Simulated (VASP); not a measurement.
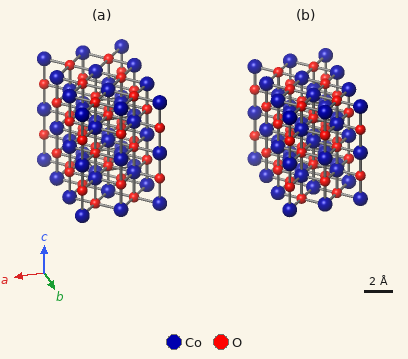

The structure of a crystal of CoO (set up in Fm-3m) before (left) and after (right) a relaxation, at one scale.

A ball-and-stick model of the cell of the calculation, repeated 2 × 3 × 2 with one cell outlined, seen from a free direction.

The run lets cell and atoms move.

Level of theory: VASP 6.6.1, Kohn-Sham DFT of a periodic cell, PBE, VASP PAW PBE potentials, recommended.

Input file:
```
PREC = Accurate
ENCUT = 250
EDIFF = 1E-7
ISMEAR = 0
SIGMA = 0.02
LREAL = False
LASPH = True
NELM = 150
ALGO = Normal
ISIF = 3
LWAVE = False
LCHARG = False
ISPIN = 2
MAGMOM = 3 -3 0 0
LORBIT = 11
LMAXMIX = 4
GGA = PE
IBRION = 2
NSW = 80
EDIFFG = -0.002
```

Command:
```bash
cat potpaw_PBE.64/Co/POTCAR potpaw_PBE.64/O/POTCAR > POTCAR
mpirun -np 1 vasp_std > vasp.out
```

Question: Summarise the run.

Answer: No atom moves by more than 0.005 Å relative to the cell. The drawn cell changes as follows: a = b 3.014 → 2.755 Å (−8.6 %), c 4.263 → 3.891 Å (−8.7 %); the volume changes by −23.7 %. Some distances before and after: Co–O 2.131 → 1.946 Å. The space group stays Fm-3m (No. 225). Over 15 geometry steps the energy falls by 710 meV per atom. All forces vanish by symmetry, so only the cell relaxes. The pressure goes from −96.50 to −0.03 GPa. At step 1 the optimiser overshot: the energy rose above the start, and the next steps came back. The volume changes by over a tenth within one run on a fixed set of plane waves, so the end point should be relaxed again from the new cell.

Time and hardware: the PBE cell relaxation behind this (4 atoms in its input) took 3.1 min (wall time) on one MPI rank of Intel Xeon 6975P-C (Granite Rapids). The host was shared with other jobs, which can slow a run.

A closer look at the VASP input:

A setting needs another look in the VASP run above. ENCUT = 250 eV lies below the default cutoff (ENMAX) of the O potential. An incomplete basis shows most in the stress, where it acts as a false pressure (Pulay stress), and so also in a relaxed cell. The usual choice for stresses is about 1.3 times the largest ENMAX.

So the calculation was run again with this line in the INCAR, all else as before:

```
ENCUT = 520
```

|  | first run | second run |
| --- | --- | --- |
| relaxed volume per atom (Å³) | 7.38 | 9.56 |
| relaxed length of the first cell vector (Å) | 2.755 | 2.911 |
| relaxed length of the third cell vector (Å) | 3.891 | 4.510 |

With the change the relaxed volume per atom grows by 2.18 Å³ (30 %). As far as this setting goes, the second run's values are the better ones. But the second run ends far from its input cell, whose plane waves it kept, so it should be relaxed again from there. The other settings and the input cell are as before, and weren't tested. The table's cell vectors are those of the input file, which needn't be the axes named or drawn above.

Both runs used VASP 6.6.1, the later one in a build with local bug fixes that don't change this comparison. The second took 9.2 min on one core of an Intel Xeon 6975P-C, on a shared host.
